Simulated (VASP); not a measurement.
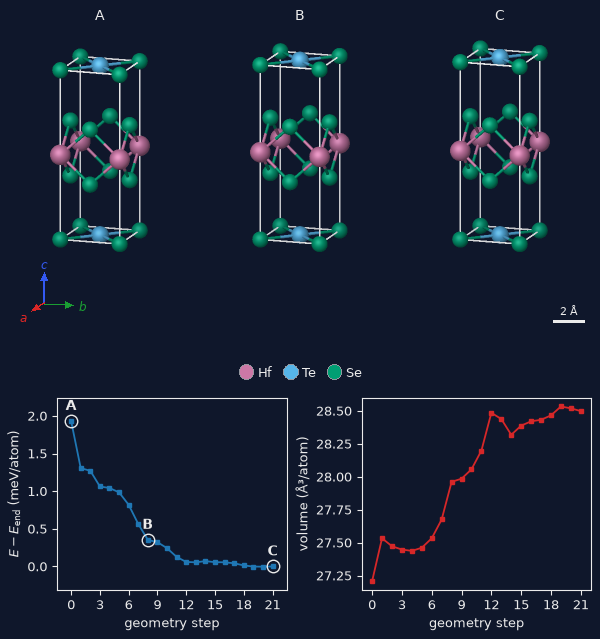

Frames of a relaxation of solid HfTeSe5 (a generated structure, set up in P4/mmm), marked on the history of the run. The picture is a ball-and-stick view of the cell of the calculation, seen slightly off an axis.

The run lets cell and atoms move.

Computed with VASP, Kohn-Sham DFT of a periodic cell, PBE, VASP PAW PBE potentials, recommended.

Input
```
SYSTEM = HfTeSe5
PREC = Accurate ; ENCUT = 520
EDIFF = 1E-6 ; ISMEAR = 0
SIGMA = 0.1 ; LREAL = .False.
LASPH = .True. ; NELM = 120
ALGO = Normal ; ISIF = 3
LWAVE = .False. ; LCHARG = .False.
GGA = PE ; IBRION = 2
NSW = 90 ; EDIFFG = -0.01
KPAR = 4
```

Command:
```bash
cat potpaw_PBE.64/Hf_pv/POTCAR potpaw_PBE.64/Te/POTCAR potpaw_PBE.64/Se/POTCAR > POTCAR
mpirun -np 4 vasp_std > vasp.out
```

What happens along the run?

The largest moves relative to the cell, 0.071 Å, are those of Se atoms. Hf and Te stay in place. The drawn cell changes as follows: a = b unchanged at 4.092 Å, c 11.374 → 11.914 Å (+4.7 %); the volume changes by +4.7 %. Among the contacts that change: Hf–Se 2.758 → 2.769 Å. The space group stays P4/mmm (No. 123). After 21 geometry steps the energy has fallen by 1.9 meV per atom. The largest force component goes from 0.086 to 0.0076 eV/Å. The pressure goes from 0.49 to −0.04 GPa. From step 0 to 8: Se atoms move most (0.05 Å), volume +2.8 %, energy −1.6 meV per atom. From step 8 to 21: Se atoms move most (0.02 Å), volume +1.9 %, energy −0.4 meV per atom.

```csv
step,"E − E(0), meV/atom","largest force component, eV/Å","pressure, GPa","volume, Å³/atom"
0,0.00,0.0858,0.49,27.207
1,-0.63,0.0495,-0.26,27.533
2,-0.66,0.0239,-0.14,27.473
3,-0.87,0.0379,-0.01,27.448
4,-0.89,0.0437,0.04,27.438
5,-0.95,0.0400,0.06,27.461
6,-1.11,0.0277,0.09,27.533
7,-1.37,0.0036,0.17,27.676
8,-1.58,0.0466,0.35,27.962
9,-1.61,0.0444,0.33,27.985
10,-1.69,0.0372,0.28,28.057
11,-1.80,0.0243,0.13,28.199
12,-1.87,0.0020,-0.11,28.485
13,-1.88,0.0030,-0.09,28.438
14,-1.86,0.0136,0.02,28.319
15,-1.87,0.0067,-0.01,28.388
16,-1.88,0.0041,-0.05,28.421
17,-1.89,0.0025,-0.05,28.432
18,-1.92,0.0028,-0.04,28.466
19,-1.93,0.0138,-0.02,28.533
20,-1.93,0.0115,-0.03,28.520
21,-1.93,0.0076,-0.04,28.498
```

Limits of the set-up: layers or molecules are held without a dispersion correction, so any spacing between them is unreliable.

The PBE cell relaxation behind this (7 atoms in its input) took 9.6 min of wall time on 4 MPI ranks of Intel Xeon Platinum 8488C (Sapphire Rapids). The host was shared, so the time is rough.

Follow-up:

There is a warning in the output of the VASP run above:

```
Your highest band is occupied at some k-points! Unless you are
performing a calculation for an insulator or semiconductor, without
unoccupied bands, you have included TOO FEW BANDS!! Please increase
the parameter NBANDS in file INCAR to ensure that the highest band
is unoccupied at all k-points. It is always recommended to include
a few unoccupied bands to accelerate the convergence of
molecular-dynamics runs (even for insulators or semiconductors),
since the presence of unoccupied bands improves wavefunction
prediction and helps to suppress 'band-crossings'.
```

With 27 bands the highest one wasn't always empty. A run without an empty band can't tell whether further states should be occupied, and if they should, its results are off.

So the calculation was run again with this line in the INCAR, all else as before:

```
NBANDS = 38
```

The warning no longer appears.

|  | first run | second run |
| --- | --- | --- |
| relaxed volume per atom (Å³) | 28.50 | 28.62 |
| relaxed length of the first cell vector (Å) | 4.092 | 4.092 |
| relaxed length of the third cell vector (Å) | 11.914 | 11.967 |

Here the values hardly move, which could only be known by checking. The table's cell vectors are those of the input file, which needn't be the axes named or drawn above.

Both runs used VASP 6.6.1, the later one in a build with local bug fixes. The second took 27 min on one core of an Intel Xeon 6975P-C, on a shared host.
